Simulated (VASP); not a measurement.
**Run report: TiC, geometry relaxation (part 2 of 2)**

The same run, continued: TiC (2 atoms in the cell); Kohn-Sham DFT of a periodic cell, LDA, VASP PAW LDA potentials, recommended, no spin polarisation (VASP 6.6.1); cutoff 350 eV, 8×8×8 k-mesh, Gaussian smearing of 0.1 eV. The structure derives from an entry of the Crystallography Open Database.

Geometry of the input (Å; fractional positions):
```
0.0000  2.1238  2.1238
2.1238  0.0000  2.1238
2.1238  2.1238  -0.0000
Ti 0.0000  0.0000  0.0000
C  0.5000  0.5000  0.5000
```

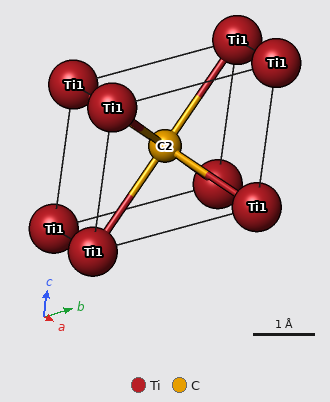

The geometry at step 1, counting from 0 (ball-and-stick view of the cell of the calculation, seen slightly off an axis; atoms are numbered from 1 in the order of the input).

**Parts of OUTCAR, continued**
```
   k-points           NKPTS =     29   k-points in BZ     NKDIM =     29   number of bands    NBANDS=     12
   number of dos      NEDOS =    301   number of ions     NIONS =      2
   total plane-waves  NPLWV =   5832
   dimension x,y,z NGX =    18 NGY =   18 NGZ =   18
   dimension x,y,z NGXF=    36 NGYF=   36 NGZF=   36
   ions per type =               1   1
   NGX,Y,Z   is equivalent  to a cutoff of   9.96,  9.96,  9.96 a.u.
   NGXF,Y,Z  is equivalent  to a cutoff of  19.93, 19.93, 19.93 a.u.
 SYSTEM =  TiC
   PREC   = accura    normal or accurate (medium, high low for compatibility)
   ISTART =      0    job   : 0-new  1-cont  2-samecut
   ICHARG =      2    charge: 1-file 2-atom 10-const
   ISPIN  =      1    spin polarized calculation?
   LNONCOLLINEAR =      F non collinear calculations
   LSORBIT =      F    spin-orbit coupling
   LASPH  =      T    aspherical Exc in radial PAW
   ENCUT  =  350.0 eV  25.72 Ry    5.07 a.u.   4.58  4.58  4.58*2*pi/ulx,y,z
   NELM   =    100;   NELMIN=  2; NELMDL= -5     # of ELM steps
   EDIFF  = 0.1E-06   stopping-criterion for ELM
   LREAL  =      F    real-space projection
   EDIFFG = -.2E-02   stopping-criterion for IOM
   NSW    =     80    number of steps for IOM
   IBRION =      2    ionic relax: 0-MD 1-quasi-New 2-CG
   NFREE  =      1    steps in history (QN), initial steepest desc. (CG)
   ISIF   =      3    stress and relaxation
   ISYM   =      2    0-nonsym 1-usesym 2-fastsym
   POTIM  = 0.5000    time-step for ionic-motion
   TEBEG  =    0.0;   TEEND  =   0.0 temperature during run
   PSTRESS=    0.0 pullay stress
   NELECT =      16.0000    total number of electrons
   NUPDOWN=      -1.0000    fix difference up-down
   EMIN   =  10.00;   EMAX   =-10.00  energy-range for DOS
   EFERMI =   0.00;   METHOD = LEGACY
   ISMEAR =     0;   SIGMA  =   0.10  broadening in eV -4-tet -1-fermi 0-gaus
   EFERMI_NEDOS =   21; number of points for ismear=-14 and -15
   IALGO  =     68    algorithm
   IMIX   =      4    mixing-type and parameters
     AMIX     =   0.40;   BMIX     =  1.00
     AMIX_MAG =   1.60;   BMIX_MAG =  1.00
  volume/ion in A,a.u.               =       9.58        64.65
  Fermi-wavevector in a.u.,A,eV,Ry     =   1.541656  2.913308 32.337014  2.376703
  Thomas-Fermi vector in A             =   2.647571
   LORBIT       =      0    0 simple, 1 ext, 2 COOP (PROOUT), +10 PAW based schemes
   GGA     = CA    functional components
   LHFCALC =     F    Hartree Fock is set to
   AEXX    =    0.0000 exact exchange contribution
   IVDW    =     0    specifies the selected vdW correction
   LEPSILON=     F    determine dielectric tensor
   LRPA    =     F    only Hartree local field effects (RPA)
 conjugate gradient relaxation of ions
 non-spin polarized calculation
 RMM-DIIS sequential band-by-band and
 Gauss-broadening in eV      SIGMA  =   0.10
  energy-cutoff  :      350.00
  volume of cell :       19.16
 maximum number of plane-waves:       295
   NGX =  9   NGY =  9   NGZ =  9

--------------------------------------- Ionic step        1  -------------------------------------------

 number of electron      16.0000010 magnetization

 Free energy of the ion-electron system (eV)
  ---------------------------------------------------
  ext. energy  EPLUGINS =         0.00000000
  ---------------------------------------------------
  free energy    TOTEN  =       -20.53197629 eV

  energy without entropy =      -20.53029656  energy(sigma->0) =      -20.53113642

------------------------ aborting loop because EDIFF is reached ----------------------------------------

  FORCE on cell =-STRESS in cart. coord.  units (eV):
  Direction    XX          YY          ZZ          XY          YZ          ZX
  --------------------------------------------------------------------------------------
  -------------------------------------------------------------------------------------
  Total       -0.0803956     -0.0803956     -0.0803956      0.0000000      0.0000000      0.0000000
  in kB       -6.7229676     -6.7229676     -6.7229676      0.0000000      0.0000000      0.0000000
  external PRESSURE =      -6.7229676 kB  Pullay stress =       0.0000000 kB

 VOLUME and BASIS-vectors are now :
 -----------------------------------------------------------------------------
  energy-cutoff  :      350.00
  volume of cell :       19.16
      direct lattice vectors                 reciprocal lattice vectors
     0.000000000  2.123818145  2.123818145    -0.235425053  0.235425053  0.235425053
     2.123818145  0.000000000  2.123818145     0.235425053 -0.235425053  0.235425053
     2.123818145  2.123818145  0.000000000     0.235425053  0.235425053 -0.235425053

 POSITION                                       TOTAL-FORCE (eV/Angst)
 -----------------------------------------------------------------------------------
      0.00000      0.00000      0.00000         0.000000      0.000000     -0.000000
      2.12382      2.12382      2.12382        -0.000000     -0.000000      0.000000
 -----------------------------------------------------------------------------------
    total drift:                               -0.000000      0.000000      0.000000

  FREE ENERGIE OF THE ION-ELECTRON SYSTEM (eV)
  ---------------------------------------------------
  free  energy   TOTEN  =       -20.5319762871 eV

  energy  without entropy=      -20.5302965567  energy(sigma->0) =      -20.53113642

--------------------------------------- Ionic step        2  -------------------------------------------

 number of electron      16.0000009 magnetization

------------------------ aborting loop because EDIFF is reached ----------------------------------------

  FORCE on cell =-STRESS in cart. coord.  units (eV):
  Direction    XX          YY          ZZ          XY          YZ          ZX
  --------------------------------------------------------------------------------------
  -------------------------------------------------------------------------------------
  Total        0.1351620      0.1351620      0.1351620      0.0000000      0.0000000      0.0000000
  in kB       11.3687372     11.3687372     11.3687372      0.0000000      0.0000000      0.0000000
  external PRESSURE =      11.3687372 kB  Pullay stress =       0.0000000 kB

 VOLUME and BASIS-vectors are now :
 -----------------------------------------------------------------------------
  energy-cutoff  :      350.00
  volume of cell :       19.05
      direct lattice vectors                 reciprocal lattice vectors
    -0.000000000  2.119699533  2.119699533    -0.235882488  0.235882488  0.235882488
     2.119699533  0.000000000  2.119699533     0.235882488 -0.235882488  0.235882488
     2.119699533  2.119699533  0.000000000     0.235882488  0.235882488 -0.235882488

 POSITION                                       TOTAL-FORCE (eV/Angst)
 -----------------------------------------------------------------------------------
      2.11970      2.11970      4.23940        -0.000000     -0.000000      0.000000
      2.11970      2.11970      2.11970         0.000000      0.000000     -0.000000
 -----------------------------------------------------------------------------------
    total drift:                                0.000000      0.000000     -0.000000

  FREE ENERGIE OF THE ION-ELECTRON SYSTEM (eV)
  ---------------------------------------------------
  free  energy   TOTEN  =       -20.5318083567 eV

  energy  without entropy=      -20.5301462796  energy(sigma->0) =      -20.53097732

--------------------------------------- Ionic step        3  -------------------------------------------

 number of electron      16.0000010 magnetization

 Free energy of the ion-electron system (eV)
  ---------------------------------------------------
  ext. energy  EPLUGINS =         0.00000000
  ---------------------------------------------------
  free energy    TOTEN  =       -20.53205806 eV

  energy without entropy =      -20.53038503  energy(sigma->0) =      -20.53122154

 E-fermi :   9.9293     XC(G=0): -13.2933

 val. band max:        9.7696585271   @ k =   0.3750   0.3750   0.0000
 cond. band min:       9.9343249634   @ k =   0.1250   0.1250   0.0000
 fundamental gap:      0.1646664362
 Fermi energy:         9.9292909307

 k-point     1 :       0.0000    0.0000    0.0000
  band No.  band energies     occupation
      1     -45.7069      2.00000
      2     -22.0942      2.00000
      3     -22.0942      2.00000
      4     -22.0942      2.00000
      5      -2.4834      2.00000
      6      10.6309      0.00000
      7      10.6309      0.00000
      8      10.6309      0.00000
      9      11.7597      0.00000
     10      11.7597      0.00000
     11      11.7597      0.00000
     12      11.8246      0.00000

 k-point     2 :       0.1250    0.0000    0.0000
  band No.  band energies     occupation
      1     -45.6922      2.00000
      2     -22.1926      2.00000
      3     -22.1032      2.00000
      4     -22.1032      2.00000
      5      -2.1085      2.00000
      6       9.2835      2.00000
      7       9.6567      1.99988
      8       9.6567      1.99988
      9      11.1019      0.00000
     10      11.1019      0.00000
     11      12.3694      0.00000
     12      14.0081      0.00000

 k-point     3 :       0.2500    0.0000    0.0000
  band No.  band energies     occupation
      1     -45.6558      2.00000
      2     -22.4239      2.00000
      3     -22.1245      2.00000
      4     -22.1245      2.00000
      5      -1.0774      2.00000
      6       7.1471      2.00000
      7       8.1609      2.00000
      8       8.1609      2.00000
      9      11.8186      0.00000
     10      11.8186      0.00000
     11      13.0157      0.00000
     12      16.2436      0.00000

 k-point     4 :       0.3750    0.0000    0.0000
  band No.  band energies     occupation
      1     -45.6188      2.00000
      2     -22.6475      2.00000
      3     -22.1457      2.00000
      4     -22.1457      2.00000
      5       0.3333      2.00000
      6       5.0849      2.00000
      7       7.2083      2.00000
      8       7.2083      2.00000
      9      12.6862      0.00000
     10      12.6862      0.00000
     11      13.8292      0.00000
     12      18.0292      0.00000

 k-point     5 :       0.5000    0.0000    0.0000
  band No.  band energies     occupation
      1     -45.6030      2.00000
      2     -22.7381      2.00000
      3     -22.1543      2.00000
      4     -22.1543      2.00000
      5       1.3121      2.00000
      6       3.9031      2.00000
      7       6.8856      2.00000
      8       6.8856      2.00000
      9      13.1001      0.00000
     10      13.1001      0.00000
     11      14.4222      0.00000
     12      18.5936      0.00000

 [... the levels of 18 k-points are left out ...]

 k-point    24 :      -0.3750    0.2500    0.1250
  band No.  band energies     occupation
      1     -45.5866      2.00000
      2     -22.6400      2.00000
      3     -22.3223      2.00000
      4     -22.2101      2.00000
      5       0.8802      2.00000
      6       4.9518      2.00000
      7       6.8569      2.00000
      8       7.3370      2.00000
      9      12.7676      0.00000
     10      12.9238      0.00000
     11      14.0726      0.00000
     12      16.9715      0.00000

 [... further k-points ...]

------------------------ aborting loop because EDIFF is reached ----------------------------------------

  FORCE on cell =-STRESS in cart. coord.  units (eV):
  Direction    XX          YY          ZZ          XY          YZ          ZX
  --------------------------------------------------------------------------------------
  -------------------------------------------------------------------------------------
  Total       -0.0028962     -0.0028962     -0.0028962      0.0000000      0.0000000      0.0000000
  in kB       -0.2427029     -0.2427029     -0.2427029      0.0000000      0.0000000      0.0000000
  external PRESSURE =      -0.2427029 kB  Pullay stress =       0.0000000 kB

 VOLUME and BASIS-vectors are now :
 -----------------------------------------------------------------------------
  energy-cutoff  :      350.00
  volume of cell :       19.12
      direct lattice vectors                 reciprocal lattice vectors
    -0.000000000  2.122321349  2.122321349    -0.235591090  0.235591090  0.235591090
     2.122321349  0.000000000  2.122321349     0.235591090 -0.235591090  0.235591090
     2.122321349  2.122321349  0.000000000     0.235591090  0.235591090 -0.235591090

 POSITION                                       TOTAL-FORCE (eV/Angst)
 -----------------------------------------------------------------------------------
      0.00000      0.00000      0.00000         0.000000      0.000000     -0.000000
      2.12232      2.12232      2.12232        -0.000000     -0.000000      0.000000
 -----------------------------------------------------------------------------------
    total drift:                               -0.000000      0.000000      0.000000

  FREE ENERGIE OF THE ION-ELECTRON SYSTEM (eV)
  ---------------------------------------------------
  free  energy   TOTEN  =       -20.5320580579 eV

  energy  without entropy=      -20.5303850304  energy(sigma->0) =      -20.53122154

 reached required accuracy - stopping structural energy minimisation
```

**CONTCAR**
```
TiC
   1.00000000000000
    -0.0000000000000000    2.1223213488945674    2.1223213488945674
     2.1223213488945674    0.0000000000000000    2.1223213488945674
     2.1223213488945674    2.1223213488945674    0.0000000000000000
  Ti              C
     1     1
Direct
     0.0000000000000000    0.0000000000000000    0.0000000000000000
     0.5000000000000000    0.5000000000000000    0.5000000000000000

  0.00000000E+00  0.00000000E+00  0.00000000E+00
  0.00000000E+00  0.00000000E+00  0.00000000E+00
```

**Trajectory as extended XYZ (Å, eV, eV/Å), 3 frames, from step=0 to step=2**
```
2
Lattice="0.0000 2.1238 2.1238 2.1238 0.0000 2.1238 2.1238 2.1238 0.0000" Properties=species:S:1:pos:R:3:forces:R:3 step=0 energy=-20.53198
Ti    0.0000    0.0000    0.0000    0.0000   0.0000   0.0000
C     2.1238    2.1238    2.1238    0.0000   0.0000   0.0000
2
Lattice="-0.0000 2.1197 2.1197 2.1197 0.0000 2.1197 2.1197 2.1197 0.0000" Properties=species:S:1:pos:R:3:forces:R:3 step=1 energy=-20.53181
Ti    2.1197    2.1197    4.2394    0.0000   0.0000   0.0000
C     2.1197    2.1197    2.1197    0.0000   0.0000   0.0000
2
Lattice="-0.0000 2.1223 2.1223 2.1223 0.0000 2.1223 2.1223 2.1223 0.0000" Properties=species:S:1:pos:R:3:forces:R:3 step=2 energy=-20.53206
Ti    0.0000    0.0000    0.0000    0.0000   0.0000   0.0000
C     2.1223    2.1223    2.1223    0.0000   0.0000   0.0000
```

Run time: the LDA cell relaxation behind this (2 atoms in its input) needed 10 s of wall time on one MPI rank of Intel Xeon 6975P-C (Granite Rapids). The command was `mpirun -np 1 vasp_std > vasp.out`. The host was shared with other jobs, which can slow a run.

Refining the calculation:

A setting needs another look in the VASP run above. ENCUT = 350 eV lies below the default cutoff (ENMAX) of the C potential. An incomplete basis shows most in the stress, where it acts as a false pressure (Pulay stress), and so also in a relaxed cell. The usual choice for stresses is about 1.3 times the largest ENMAX.

The run was repeated with this line in the INCAR, and nothing else changed:

```
ENCUT = 520
```

|  | first run | second run |
| --- | --- | --- |
| relaxed volume per atom (Å³) | 9.56 | 9.69 |

With the change the relaxed volume per atom grows by 0.13 Å³ (1.4 %). As far as this setting goes, the second run's values are the better ones. The other settings and the input cell are as before, and weren't tested.

Both runs used VASP 6.6.1, the later one in a build with local bug fixes that don't change this comparison. The second took 25 s on one core of an Intel Xeon 6975P-C, on a shared host.
